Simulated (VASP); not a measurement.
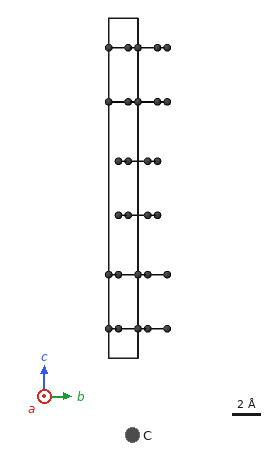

This is the input geometry for a relaxation of solid C (set up in R-3m). A ball-and-stick model of the conventional cell (3 times the calculation's cell), repeated 1 × 2 × 1 with one cell outlined, seen along the a axis. Lengths and directions refer to the drawn axes.

The run lets cell and atoms move.

Theory: Kohn-Sham DFT of a periodic cell, LDA, VASP PAW LDA potentials, recommended (VASP 6.6.1).

Input
```
SYSTEM = C
  PREC = Accurate
  ENCUT = 350
  EDIFF = 1E-7
  ISMEAR = 0
  SIGMA = 0.02
  LREAL = .FALSE.
  LASPH = .TRUE.
  NELM = 80
  ALGO = Fast
  ISIF = 3
  LWAVE = .FALSE.
  LCHARG = .FALSE.
  IBRION = 2
  NSW = 80
  EDIFFG = -0.002
```

Command:
```bash
cat potpaw_LDA.64/C/POTCAR > POTCAR
mpirun -np 1 vasp_std > vasp.out
```

The structure:
```
C
1.0
     1.23319    0.71198    8.28262
    -1.23319    0.71198    8.28262
     0.00000   -1.42396    8.28262
C
4
Cartesian
  0.0000 0.0000 22.6818
  0.0000 0.0000 6.1163
  0.0000 0.0000 18.7315
  0.0000 0.0000 2.1661
```

Q: What does the optimiser find from here?

A: The largest moves relative to the cell, 0.11 Å, are those of C atoms. Cell: a = b 2.466 → 2.442 Å (−1.0 %), c 24.848 → 19.974 Å (−19.6 %). Volume −21.2 %. Near-neighbour distances that change, for instance: C–C 1.424 → 1.410 Å. The space group stays R-3m (No. 166). The energy falls by 0.228 eV per cell of the calculation in 48 geometry steps. The largest force component goes from 0.012 to 0.00085 eV/Å. Pressure: −10.52 GPa at the start and −0.02 GPa at the end. At step 1 the optimiser overshot: the energy rose above the start, and the next steps came back. The volume changes by over a tenth within one run on a fixed set of plane waves, so the end point should be relaxed again from the new cell.

History of the run:

```tsv
step	E − E(0), meV/atom	largest force component, eV/Å	pressure, GPa	volume, Å³/atom
0	0.00	0.0125	-10.52	10.908
1	47.69	0.0117	23.50	9.815
2	-12.78	0.0110	-1.19	10.555
3	-12.80	0.0109	-0.90	10.545
4	-21.91	0.0096	-0.86	10.331
5	-39.51	0.0107	-0.97	9.786
6	-51.71	0.1166	-1.79	8.686
7	-52.32	0.0803	-1.62	8.920
8	-52.37	0.0869	-1.64	8.872
9	-44.27	0.1222	10.29	8.511
10	-52.69	0.0780	0.18	8.813
12	-53.98	0.1949	-0.05	8.748
14	-54.36	0.3147	-0.24	8.689
16	-54.61	0.3025	-0.22	8.678
18	-55.61	0.2477	-0.10	8.629
20	-56.42	0.0511	0.53	8.432
22	-56.81	0.0963	0.29	8.498
24	-56.98	0.0101	-0.05	8.533
26	-56.99	0.0119	0.33	8.532
28	-57.03	0.0132	0.23	8.549
30	-57.06	0.0197	-0.20	8.626
32	-57.08	0.0106	0.10	8.603
34	-57.08	0.0121	-0.06	8.605
36	-57.08	0.0125	-0.06	8.606
38	-57.09	0.0111	-0.03	8.608
40	-57.10	0.0119	-0.24	8.614
42	-57.10	0.0116	0.02	8.606
44	-57.11	0.0016	0.03	8.603
46	-57.11	0.0038	-0.06	8.600
48	-57.11	0.0008	-0.02	8.600
```

The end point in the same view:

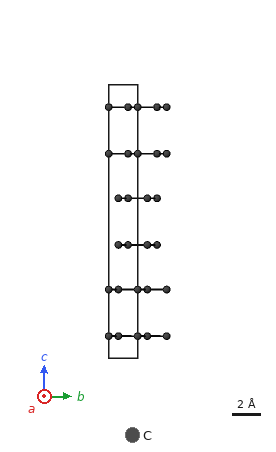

Time and hardware: the LDA cell relaxation behind this (4 atoms in its input) took 49 min (wall time) on one MPI rank of Intel Xeon 6975P-C (Granite Rapids). The host was shared with other jobs, which can slow a run.

Checking the settings:

There is a fault in the input of the VASP run above. ENCUT = 350 eV lies below the default cutoff (ENMAX) of the C potential. An incomplete basis shows most in the stress, where it acts as a false pressure (Pulay stress), and so also in a relaxed cell. The usual choice for stresses is about 1.3 times the largest ENMAX.

So the calculation was run again with this line in the INCAR, all else as before:

```
ENCUT = 520
```

|  | first run | second run |
| --- | --- | --- |
| relaxed volume per atom (Å³) | 8.60 | 8.71 |
| relaxed length of the first cell vector (Å) | 6.806 | 6.869 |

With the change the relaxed volume per atom grows by 0.11 Å³ (1.3 %). As far as this setting goes, the second run's values are the better ones. But the second run ends far from its input cell, whose plane waves it kept, so it should be relaxed again from there. The other settings and the input cell are as before, and weren't tested. The table's cell vectors are those of the input file, which needn't be the axes named or drawn above.

Both runs used VASP 6.6.1, the later one in a build with local bug fixes that don't change this comparison. The second took 3.6 h on one core of an Intel Xeon Platinum 8375C, on a shared host.
